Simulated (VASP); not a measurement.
# ZnO (zincite): the band gap up a ladder of functionals, part 4 of 6

How far up the ladder of functionals must one climb to get the gap of ZnO (zincite) right? The start is a cell from a database of measured crystal structures.

VASP 6.6.1, plane waves and PAW; the level of theory is named at each step.

So far, least gap on mesh and path (eV): step 2 (bands, level LDA) 0.730; step 4 (bands, level r2SCAN) 1.23; step 5 (bands, level TB-mBJ) 2.58; step 6 (bands, level BLYP) 0.958; step 7 (bands, level SCAN) 1.15.

### 9. Bands with HSE06

This step: HSE06; plane waves and PAW (Zn, O) (VASP 6.6.1).

HSE06 mixes in a quarter of exact exchange at short range, at far higher cost; in semiconductors this cures much of the gap error, while metals seldom gain.

Contents of INCAR:

```
SYSTEM = ZnO
PREC = Accurate
ENCUT = 520
EDIFF = 1E-06
NELM = 100
ISMEAR = 0
SIGMA = 0.02
LREAL = .FALSE.
ALGO = Normal
LHFCALC = .TRUE.
AEXX = 0.25
GGA = PE
HFSCREEN = 0.2
LASPH = .TRUE.
NBANDS = 24
PRECFOCK = Fast
LORBIT = 11
LWAVE = .FALSE.
LCHARG = .FALSE.
KPAR = 8
```

Contents of POSCAR:

```
ZnO
1.0
    3.2493080000      0.0000000000      0.0000000000
   -1.6246540000      2.8139832727      0.0000000000
    0.0000000000      0.0000000000      5.2057090000
Zn O
2 2
Direct
    0.3333333333      0.6666666667      0.5000000000
    0.6666666667      0.3333333333      0.0000000000
    0.6666666667      0.3333333333      0.3790100000
    0.3333333333      0.6666666667      0.8790100000
```

Contents of KPOINTS:

```
Automatic mesh
0
Gamma
5 5 3
0 0 0
```

Contents of KPOINTS_OPT:

```
Line mode
6
Line-mode
Reciprocal
  0.00000000   0.00000000   0.00000000 GAMMA
  0.50000000   0.00000000   0.00000000 M

  0.50000000   0.00000000   0.00000000 M
  0.33333333   0.33333333   0.00000000 K

  0.33333333   0.33333333   0.00000000 K
  0.00000000   0.00000000   0.00000000 GAMMA

  0.00000000   0.00000000   0.00000000 GAMMA
  0.00000000   0.00000000   0.50000000 A

  0.00000000   0.00000000   0.50000000 A
  0.50000000   0.00000000   0.50000000 L

  0.50000000   0.00000000   0.50000000 L
  0.33333333   0.33333333   0.50000000 H

  0.33333333   0.33333333   0.50000000 H
  0.00000000   0.00000000   0.50000000 A

  0.50000000   0.00000000   0.50000000 L
  0.50000000   0.00000000   0.00000000 M

  0.33333333   0.33333333   0.00000000 K
  0.33333333   0.33333333   0.50000000 H
```

PAW data sets: Zn and O (PBE family, release 64).

The WAVECAR or CHGCAR of an earlier step is read.

Started as:

```console
$ mpirun -np 8 vasp_std
```

Some long numbers in the logs are rounded to 6 decimals here.

The program printed:

```text
[banner, memory and clock lines left out]
running    8 mpi-ranks, on    1 nodes
[...]
[... a notice as in an earlier step ...]

 LDA part: xc-table for (Slater+PW92), standard interpolation
 found WAVECAR, reading the header
 POSCAR, INCAR and KPOINTS ok, starting setup
[...]
reading WAVECAR
 the WAVECAR file was read successfully
 initial charge from wavefunction
 entering main loop
       N       E                     dE             d eps       ncg     rms          rms(c)
DAV:   1    -0.227729877535E+02   -0.22773E+02   -0.12319E+00   600   0.389E+01    0.245E+00
DAV:   2    -0.227524456868E+02    0.20542E-01   -0.54800E-01   584   0.129E+01    0.836E-01
DAV:   3    -0.227529601839E+02   -0.51450E-03   -0.47081E-02   680   0.372E+00    0.444E-01
DAV:   4    -0.227529795123E+02   -0.19328E-04   -0.52042E-03   544   0.534E-01    0.244E-01
[...]
DAV:   8    -0.227525934050E+02    0.81091E-05   -0.60377E-06   512   0.266E-02    0.298E-02
DAV:   9    -0.227525906399E+02    0.27651E-05   -0.15344E-06   368   0.127E-02    0.177E-02
DAV:  10    -0.227525897278E+02    0.91211E-06   -0.89293E-07   352   0.941E-03
   1 F= -.22752590E+02 E0= -.22752590E+02  d E =-.121007E-36
 Start KPOINTS_OPT (optional k-point list driver)
k-point batch [1-10\54]
       N       E                     dE             ncg
DAV:   1     0.117128355262E+04   -0.83886E+04      480
DAV:   2    -0.190811394596E+04   -0.30794E+04      528
DAV:   3    -0.222116175487E+04   -0.31305E+03      544
DAV:   4    -0.222952647369E+04   -0.83647E+01      576
DAV:   5    -0.222960709634E+04   -0.80623E-01      608
DAV:   6    -0.222960782632E+04   -0.72999E-03      576
DAV:   7    -0.222960783468E+04   -0.83550E-05      576
DAV:   8    -0.222960783480E+04   -0.12516E-06      400
[...]
k-point batch [51-54\54]
       N       E                     dE             ncg
DAV:   1     0.876629976296E+04   -0.55680E+04      192
DAV:   2     0.755622945207E+04   -0.12101E+04      208
DAV:   3     0.742801424075E+04   -0.12822E+03      224
DAV:   4     0.742457286757E+04   -0.34414E+01      216
DAV:   5     0.742454398987E+04   -0.28878E-01      224
DAV:   6     0.742454377075E+04   -0.21911E-03      224
DAV:   7     0.742454376877E+04   -0.19835E-05      176
DAV:   8     0.742454376873E+04   -0.38610E-07      136
```

It took 8.9 min on 8 MPI ranks of Intel Xeon Platinum 8488C (Sapphire Rapids), shared host; peak memory 2.4 GiB.

OUTCAR, selected parts (step 9):

```text
 POSITION                                       TOTAL-FORCE (eV/Angst)
 -----------------------------------------------------------------------------------
     -0.00000      1.87599      2.60285        -0.000000     -0.000000     -0.082412
      1.62465      0.93799      0.00000         0.000000      0.000000     -0.082412
      1.62465      0.93799      1.97302        -0.000000      0.000000      0.082412
     -0.00000      1.87599      4.57587         0.000000      0.000000      0.082412
 -----------------------------------------------------------------------------------
    total drift:                               -0.000003      0.000000     -0.001947

  FREE ENERGIE OF THE ION-ELECTRON SYSTEM (eV)
  ---------------------------------------------------
  free  energy   TOTEN  =       -22.7525897278 eV

  energy  without entropy=      -22.7525897278  energy(sigma->0) =      -22.75258973

[... 1 part as in an earlier step ...]

[... 2 further parts left out ...]
[key lines of the parts left out:]
E-fermi :   0.1036
```

Electronic bands along the path, in eV, zero at the valence-band top; v1 is the highest filled band, c1 the lowest empty one:

```
    point     v4     v3     v2     v1    c1    c2     c3
        Γ  -0.87  -0.06   0.00   0.00  2.50  7.22  10.36
        M  -3.06  -2.40  -1.40  -0.87  7.80  8.69   9.44
        K  -3.89  -2.10  -2.10  -1.84  9.41  9.92   9.92
        Γ  -0.87  -0.06   0.00   0.00  2.50  7.22  10.36
        A  -0.43  -0.43  -0.43  -0.43  5.26  5.26  12.25
        L  -1.60  -1.60  -1.44  -1.44  7.55  7.55  10.71
        H  -2.93  -2.93  -1.28  -1.28  9.87  9.87  10.07
        A  -0.43  -0.43  -0.43  -0.43  5.26  5.26  12.25
jump to L  -1.60  -1.60  -1.44  -1.44  7.55  7.55  10.71
        M  -3.06  -2.40  -1.40  -0.87  7.80  8.69   9.44
jump to K  -3.89  -2.10  -2.10  -1.84  9.41  9.92   9.92
        H  -2.93  -2.93  -1.28  -1.28  9.87  9.87  10.07
```

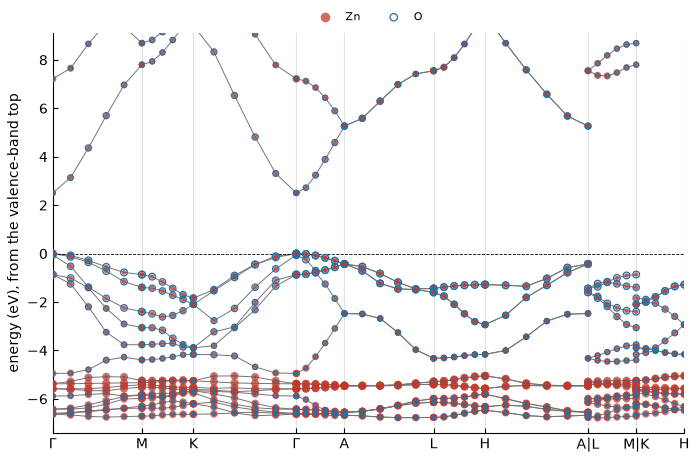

Electronic bands along the path; dots are coloured as in the legend, and their area grows with the weight.

The gap is 2.50 eV, direct at Γ. Against LDA that is +1.77 eV; this run took 49 times the core time, on fewer points of the path. The gap lies -0.88 eV from the measured 3.38 eV.

### 10. Dielectric constant for the exchange share

This step: PBE; plane waves and PAW (Zn, O) (VASP 6.6.1).

The share of exact exchange of the next level is the inverse of the dielectric constant, which this PBE response run supplies.

Contents of INCAR:

```
SYSTEM = ZnO
PREC = Accurate
ENCUT = 520
EDIFF = 1E-08
NELM = 100
ISMEAR = 0
SIGMA = 0.01
LREAL = .FALSE.
ALGO = Normal
GGA = PE
NBANDS = 24
LORBIT = 11
LWAVE = .FALSE.
LCHARG = .FALSE.
KPAR = 8
LEPSILON = .TRUE.
```

POSCAR is that of step 9.

Contents of KPOINTS:

```
Automatic mesh
0
Gamma
9 9 5
0 0 0
```

Started as:

```console
$ mpirun -np 8 vasp_std
```

The program printed:

```text
[... set-up lines as in an earlier step ...]
 entering main loop
       N       E                     dE             d eps       ncg     rms          rms(c)
DAV:   1     0.278631045949E+03    0.27863E+03   -0.18713E+04  1752   0.220E+03
DAV:   2     0.587652906511E+01   -0.27275E+03   -0.25930E+03  1880   0.419E+02
DAV:   3    -0.206713646994E+02   -0.26548E+02   -0.26345E+02  2008   0.138E+02
[... 11 lines left out ...]
DAV:  15    -0.178177045831E+02    0.48227E-06   -0.13252E-06  2232   0.109E-02    0.111E-03
DAV:  16    -0.178177045305E+02    0.52585E-07   -0.12898E-07  1896   0.316E-03    0.967E-04
DAV:  17    -0.178177045144E+02    0.16082E-07   -0.31621E-08  1592   0.204E-03    0.204E-04
DAV:  18    -0.178177045190E+02   -0.45675E-08   -0.54076E-09   968   0.675E-04
   1 F= -.17817705E+02 E0= -.17817705E+02  d E =-.624100E-17
 Linear response reoptimize wavefunctions to high precision
DAV:   1    -0.178177045281E+02   -0.90440E-08   -0.18427E-09  1000   0.585E-04
DAV:   2    -0.178177045280E+02    0.49113E-10   -0.23102E-10   952   0.152E-04
 Linear response G [H, r] |phi>, progress :
  Direction:   1
       N       E                     dE             d eps       ncg     rms
RMM:   1    -0.879919174992E+02   -0.87992E+02    0.37138E+02  3533   0.110E+02
RMM:   2    -0.930812115459E+02   -0.50893E+01   -0.11729E+01  2519   0.373E+01
RMM:   3    -0.935390356734E+02   -0.45782E+00   -0.11250E+00  3050   0.739E+00
RMM:   4    -0.935290396431E+02    0.99960E-02   -0.32172E-02  2938   0.104E+00
RMM:   5    -0.935286138517E+02    0.42579E-03   -0.10077E-02  3126   0.233E-01
RMM:   6    -0.935278095265E+02    0.80433E-03   -0.94073E-04  3087   0.430E-02
RMM:   7    -0.935277364332E+02    0.73093E-04   -0.15742E-04  3149   0.115E-02
RMM:   8    -0.935277181827E+02    0.18250E-04    0.21812E-04  3022   0.374E-03
RMM:   9    -0.935277151744E+02    0.30083E-05   -0.11947E-03  2413   0.205E-03
RMM:  10    -0.935277190264E+02   -0.38520E-05   -0.10014E-03  2043   0.165E-03
RMM:  11    -0.935277193560E+02   -0.32961E-06   -0.95894E-04  1835   0.151E-03
RMM:  12    -0.935277202438E+02   -0.88781E-06   -0.79293E-04  1668   0.150E-03
RMM:  13    -0.935277196714E+02    0.57241E-06   -0.94460E-04  1639   0.150E-03
 Linear response G [H, r] |phi>, progress :
  Direction:   2
       N       E                     dE             d eps       ncg     rms
RMM:   1    -0.932453712365E+02   -0.93245E+02    0.28534E+02  3520   0.108E+02
RMM:   2    -0.989958471306E+02   -0.57505E+01   -0.12056E+01  2546   0.358E+01
RMM:   3    -0.993360250209E+02   -0.34018E+00   -0.93053E-01  3053   0.684E+00
RMM:   4    -0.993347846402E+02    0.12404E-02   -0.34327E-02  2953   0.959E-01
RMM:   5    -0.993330471730E+02    0.17375E-02   -0.47722E-04  3119   0.202E-01
RMM:   6    -0.993330483828E+02   -0.12099E-05    0.32254E-04  3090   0.380E-02
RMM:   7    -0.993330622492E+02   -0.13866E-04    0.23434E-04  3178   0.967E-03
RMM:   8    -0.993330694984E+02   -0.72492E-05    0.17464E-04  3000   0.286E-03
RMM:   9    -0.993330803438E+02   -0.10845E-04   -0.32581E-04  2324   0.134E-03
RMM:  10    -0.993330826505E+02   -0.23067E-05   -0.14482E-04  2011   0.863E-04
RMM:  11    -0.993330840975E+02   -0.14469E-05   -0.21986E-04  1814   0.794E-04
RMM:  12    -0.993330852414E+02   -0.11439E-05   -0.12579E-04  1659   0.758E-04
RMM:  13    -0.993330849616E+02    0.27980E-06   -0.11310E-04  1604   0.767E-04
RMM:  14    -0.993330848916E+02    0.70020E-07   -0.72167E-05  1583   0.779E-04
 Linear response G [H, r] |phi>, progress :
  Direction:   3
       N       E                     dE             d eps       ncg     rms
 LRF_COMMUTATOR internal error: the vector H(1)-e(1) S(1) |phi(0)> is not orthog
 onal to |phi(0)> (1.181277076124773E-004,-9.478529072737274E-015)
 LRF_COMMUTATOR internal error: the vector H(1)-e(1) S(1) |phi(0)> is not orthog
 onal to |phi(0)> (1.131475144912012E-004,2.596534098842085E-014)
 LRF_COMMUTATOR internal error: the vector H(1)-e(1) S(1) |phi(0)> is not orthog
 onal to |phi(0)> (-1.095214452177928E-004,5.813058367998281E-015)
 LRF_COMMUTATOR internal error: the vector H(1)-e(1) S(1) |phi(0)> is not orthog
 onal to |phi(0)> (1.027273425253938E-004,9.166278847061449E-015)
 LRF_COMMUTATOR internal error: the vector H(1)-e(1) S(1) |phi(0)> is not orthog
 onal to |phi(0)> (-1.029393357558223E-004,4.086141876998899E-015)
 LRF_COMMUTATOR internal error: the vector H(1)-e(1) S(1) |phi(0)> is not orthog
 onal to |phi(0)> (1.223360699365754E-004,9.905271058261268E-015)
 LRF_COMMUTATOR internal error: the vector H(1)-e(1) S(1) |phi(0)> is not orthog
 onal to |phi(0)> (-1.094899696880905E-004,-3.613006888563622E-014)
 LRF_COMMUTATOR internal error: the vector H(1)-e(1) S(1) |phi(0)> is not orthog
 onal to |phi(0)> (1.073931758090278E-004,-1.316655178026195E-014)
 LRF_COMMUTATOR internal error: the vector H(1)-e(1) S(1) |phi(0)> is not orthog
 onal to |phi(0)> (1.176635840881568E-004,-7.475964292069648E-014)
 LRF_COMMUTATOR internal error: the vector H(1)-e(1) S(1) |phi(0)> is not orthog
 onal to |phi(0)> (-1.094899438409125E-004,-2.554206846028251E-014)
 LRF_COMMUTATOR internal error: the vector H(1)-e(1) S(1) |phi(0)> is not orthog
 onal to |phi(0)> (1.235550174016886E-004,-2.284283873166260E-014)
 LRF_COMMUTATOR internal error: the vector H(1)-e(1) S(1) |phi(0)> is not orthog
 onal to |phi(0)> (-1.071959940800483E-004,2.781802566076408E-014)
 LRF_COMMUTATOR internal error: the vector H(1)-e(1) S(1) |phi(0)> is not orthog
 onal to |phi(0)> (1.060077069915399E-004,3.620714839058792E-014)
RMM:   1    -0.923016270696E+02   -0.92302E+02    0.30672E+02  3364   0.108E+02
 LRF_COMMUTATOR internal error: the vector H(1)-e(1) S(1) |phi(0)> is not orthog
[...]
onal to |phi(0)> (1.060077069915399E-004,3.620714839058792E-014)
RMM:   3    -0.965470361786E+02   -0.49980E+00   -0.89898E-01  2933   0.696E+00
RMM:   4    -0.965491447225E+02   -0.21085E-02   -0.15986E-02  2917   0.966E-01
RMM:   5    -0.965493289094E+02   -0.18419E-03   -0.78407E-04  3091   0.202E-01
RMM:   6    -0.965493416658E+02   -0.12756E-04   -0.10443E-04  3053   0.375E-02
RMM:   7    -0.965493376270E+02    0.40388E-05   -0.16048E-05  3085   0.965E-03
RMM:   8    -0.965493366390E+02    0.98799E-06   -0.35068E-04  2851   0.302E-03
RMM:   9    -0.965493363521E+02    0.28689E-06   -0.18885E-04  2295   0.163E-03
RMM:  10    -0.965493361568E+02    0.19529E-06   -0.21192E-04  2020   0.118E-03
RMM:  11    -0.965493362204E+02   -0.63565E-07   -0.20083E-04  1812   0.110E-03
RMM:  12    -0.965493361928E+02    0.27559E-07   -0.19195E-04  1615   0.113E-03
RMM:  13    -0.965493361251E+02    0.67668E-07   -0.14288E-04  1575   0.113E-03
 Linear response to external field (no local field effect), progress :
  Direction:   1
       N       E                     dE             d eps       ncg     rms          rms(c)
RMM:   1    -0.493407513429E+00   -0.49341E+00   -0.24307E+00  2321   0.463E+00
RMM:   2    -0.591573463896E+00   -0.98166E-01   -0.91649E-03  2810   0.115E+00
RMM:   3    -0.594262409083E+00   -0.26889E-02   -0.14606E-03  2918   0.187E-01
RMM:   4    -0.594349403276E+00   -0.86994E-04   -0.77575E-05  3039   0.299E-02
RMM:   5    -0.594352264228E+00   -0.28610E-05   -0.88382E-06  3047   0.534E-03
RMM:   6    -0.594352650017E+00   -0.38579E-06   -0.56877E-07  2822   0.127E-03
RMM:   7    -0.594352736396E+00   -0.86379E-07   -0.24298E-07  1714   0.348E-04
RMM:   8    -0.594352714244E+00    0.22152E-07    0.16156E-07  1481   0.127E-04
RMM:   9    -0.594352723957E+00   -0.97137E-08    0.76571E-08  1376   0.632E-05
 change of polarisation eV/A/(eV/A) component  1 :     1.189    -0.296    -0.106
 dielectric tensor                  component  1 :     5.519    -1.125    -0.404
 Linear response to external field (no local field effect), progress :
  Direction:   2
       N       E                     dE             d eps       ncg     rms          rms(c)
RMM:   1    -0.608755202819E+00   -0.60876E+00   -0.29968E+00  2290   0.470E+00
RMM:   2    -0.722328838856E+00   -0.11357E+00   -0.10181E-02  2832   0.118E+00
RMM:   3    -0.725435859338E+00   -0.31070E-02   -0.16833E-03  2934   0.194E-01
RMM:   4    -0.725526699281E+00   -0.90840E-04   -0.86748E-05  3038   0.309E-02
RMM:   5    -0.725529448836E+00   -0.27496E-05   -0.75558E-06  3069   0.582E-03
RMM:   6    -0.725530148955E+00   -0.70012E-06   -0.85146E-07  2790   0.141E-03
RMM:   7    -0.725530230283E+00   -0.81328E-07   -0.22850E-07  1734   0.396E-04
RMM:   8    -0.725530238686E+00   -0.84033E-08   -0.94101E-08  1473   0.141E-04
 change of polarisation eV/A/(eV/A) component  2 :    -0.296     1.451    -0.083
 dielectric tensor                  component  2 :    -1.125     6.516    -0.317
 Linear response to external field (no local field effect), progress :
  Direction:   3
       N       E                     dE             d eps       ncg     rms          rms(c)
RMM:   1    -0.569807236769E+00   -0.56981E+00   -0.28971E+00  2296   0.459E+00
RMM:   2    -0.638586223099E+00   -0.68779E-01   -0.12696E-02  2766   0.111E+00
RMM:   3    -0.641537823182E+00   -0.29516E-02   -0.27537E-03  2849   0.176E-01
RMM:   4    -0.641556631000E+00   -0.18808E-04   -0.39681E-05  2976   0.251E-02
RMM:   5    -0.641557063248E+00   -0.43225E-06   -0.20641E-06  2933   0.434E-03
RMM:   6    -0.641557096010E+00   -0.32762E-07   -0.34308E-08  2532   0.938E-04
RMM:   7    -0.641557111798E+00   -0.15788E-07    0.27132E-08  1561   0.249E-04
RMM:   8    -0.641557113718E+00   -0.19200E-08    0.24122E-08  1337   0.912E-05
 change of polarisation eV/A/(eV/A) component  3 :    -0.106    -0.083     1.283
 dielectric tensor                  component  3 :    -0.404    -0.317     5.878
 Linear response to external field, progress :
  Direction:   1
       N       E                     dE             d eps       ncg     rms          rms(c)
RMM:   1    -0.553530704527E+00   -0.55353E+00   -0.27382E+00  7184   0.463E+00
RMM:   2    -0.657051836223E+00   -0.10352E+00   -0.10061E-02  9011   0.115E+00    0.114E+00
RMM:   3    -0.654302140173E+00    0.27497E-02   -0.50056E-03  9085   0.495E-01    0.656E-01
RMM:   4    -0.674109454140E+00   -0.19807E-01   -0.69330E-03  9264   0.631E-01    0.509E-02
RMM:   5    -0.676939892126E+00   -0.28304E-02   -0.31553E-04  8996   0.135E-01    0.142E-02
RMM:   6    -0.677488022172E+00   -0.54813E-03   -0.15436E-05  9766   0.278E-02    0.804E-03
RMM:   7    -0.677580478967E+00   -0.92457E-04   -0.34050E-06  9430   0.120E-02    0.121E-03
RMM:   8    -0.677648231296E+00   -0.67752E-04    0.86870E-07  9784   0.252E-03    0.445E-04
RMM:   9    -0.677637581313E+00    0.10650E-04    0.26229E-07  9565   0.745E-04    0.577E-05
RMM:  10    -0.677640287529E+00   -0.27062E-05    0.24768E-07  7636   0.132E-04    0.338E-05
RMM:  11    -0.677640927206E+00   -0.63968E-06    0.17108E-07  5264   0.566E-05    0.295E-06
 change of polarisation eV/A/(eV/A) component  1 :     1.290    -0.072    -0.000
 dielectric tensor                  component  1 :     5.906    -0.273    -0.000
 Linear response to external field, progress :
  Direction:   2
       N       E                     dE             d eps       ncg     rms          rms(c)
RMM:   1    -0.553639689343E+00   -0.55364E+00   -0.27393E+00  7181   0.462E+00
RMM:   2    -0.656999382711E+00   -0.10336E+00   -0.98812E-03  9009   0.113E+00    0.114E+00
RMM:   3    -0.654294893700E+00    0.27045E-02   -0.48932E-03  9116   0.494E-01    0.656E-01
RMM:   4    -0.674117910380E+00   -0.19823E-01   -0.69869E-03  9270   0.631E-01    0.512E-02
RMM:   5    -0.676650211038E+00   -0.25323E-02   -0.28898E-04  8859   0.130E-01    0.178E-02
RMM:   6    -0.677479988499E+00   -0.82978E-03   -0.16674E-05  9773   0.342E-02    0.820E-03
RMM:   7    -0.677504390307E+00   -0.24402E-04   -0.24309E-07  9662   0.742E-03    0.397E-03
RMM:   8    -0.677625163236E+00   -0.12077E-03   -0.27009E-07  9463   0.621E-03    0.472E-04
RMM:   9    -0.677641660070E+00   -0.16497E-04    0.33152E-07  9758   0.113E-03    0.190E-04
RMM:  10    -0.677635137817E+00    0.65223E-05    0.30052E-08  9054   0.344E-04    0.330E-05
RMM:  11    -0.677636423231E+00   -0.12854E-05   -0.27449E-08  5855   0.696E-05    0.148E-05
RMM:  12    -0.677636509735E+00   -0.86504E-07   -0.35597E-08  4676   0.494E-05    0.191E-06
 change of polarisation eV/A/(eV/A) component  2 :    -0.149     1.290    -0.000
 dielectric tensor                  component  2 :    -0.565     5.906    -0.000
 Linear response to external field, progress :
  Direction:   3
       N       E                     dE             d eps       ncg     rms          rms(c)
RMM:   1    -0.569807236768E+00   -0.56981E+00   -0.28971E+00  2296   0.459E+00
RMM:   2    -0.638586222883E+00   -0.68779E-01   -0.12696E-02  2766   0.111E+00    0.112E+00
RMM:   3    -0.637509788817E+00    0.10764E-02   -0.54524E-03  2860   0.452E-01    0.643E-01
RMM:   4    -0.657151561573E+00   -0.19642E-01   -0.51932E-03  2856   0.558E-01    0.474E-02
RMM:   5    -0.658925136347E+00   -0.17736E-02   -0.16055E-04  2679   0.998E-02    0.237E-02
RMM:   6    -0.660314792987E+00   -0.13897E-02   -0.40509E-05  2921   0.470E-02    0.729E-03
RMM:   7    -0.660444520176E+00   -0.12973E-03   -0.14300E-06  2905   0.864E-03    0.167E-03
RMM:   8    -0.660537069821E+00   -0.92550E-04   -0.56009E-08  2985   0.315E-03    0.412E-04
RMM:   9    -0.660542195350E+00   -0.51255E-05    0.41222E-08  3032   0.724E-04    0.179E-04
RMM:  10    -0.660543822574E+00   -0.16272E-05    0.70500E-09  2686   0.370E-04    0.295E-05
RMM:  11    -0.660544199442E+00   -0.37687E-06    0.10682E-08  1788   0.678E-05    0.106E-05
RMM:  12    -0.660543900742E+00    0.29870E-06    0.44915E-08  1522   0.531E-05    0.226E-06
 change of polarisation eV/A/(eV/A) component  3 :    -0.105    -0.082     1.258
 dielectric tensor                  component  3 :    -0.400    -0.313     5.784
 Born effective charges drift removed
```

Wall time 44 s (8 MPI ranks); peak memory 3.5 GiB; 5.8 min of CPU time.

### A fault in the set-up: too coarse a k mesh for the dielectric tensor

The dielectric tensor of the dielectric run in step 10 comes from a 9×9×5 mesh. It converges far more slowly with the k mesh than the energy does, because the transitions with the least energy weigh most and often lie in a small part of the zone. VASP doesn't warn of that, so only denser meshes can show it.

The rerun has a denser mesh.

KPOINTS:

```
Automatic mesh
0
Gamma
27 27 15
0 0 0
```

Before and after:

| run | k mesh | ε∞ xx | ε∞ zz | wall time |
| --- | --- | --- | --- | --- |
| first run | 9×9×5 | 5.906 | 5.784 | 44 s |
| the same again | 9×9×5 | 5.906 | 5.784 | 58 s |
| test | 14×14×8 | 5.183 | 5.197 | 2.7 min |
| test | 18×18×10 | 5.093 | 5.129 | 5.3 min |
| rerun | 27×27×15 | 5.060 | 5.102 | 16 min |

The last two rows agree within 0.033 in ε∞, so these results are converged in this setting to about that. The first run was on 8 MPI ranks of Intel Xeon Platinum 8488C (Sapphire Rapids), shared host. The new runs used another build of VASP 6.6.1, on 8 MPI ranks of AMD EPYC (Zen 3) in a virtual machine, shared host.

ε∞ xx goes from 5.906 to 5.060 (-14.3 %) and ε∞ zz goes from 5.784 to 5.102 (-11.8 %). The new values replace the first ones. The other numbers above are still those of the first settings.

(Continued in part 5 of 6.)

[Lines on the potential files, build, host, timing and source positions are cut from VASP's logs without a mark.]

[Logs are printed without paths, hosts, clocks, repeated set-up lines and the standing remarks that a program may print on its own settings, such as how far it seeks lower states.]

[Hosts, paths, dates, database ids (printed as entryN), source tags and the programs' standing remarks are cut or masked in the printed files.]

[Measured values are set beside computed ones only where the two were judged alike; some that the calculation misses by far are left out.]
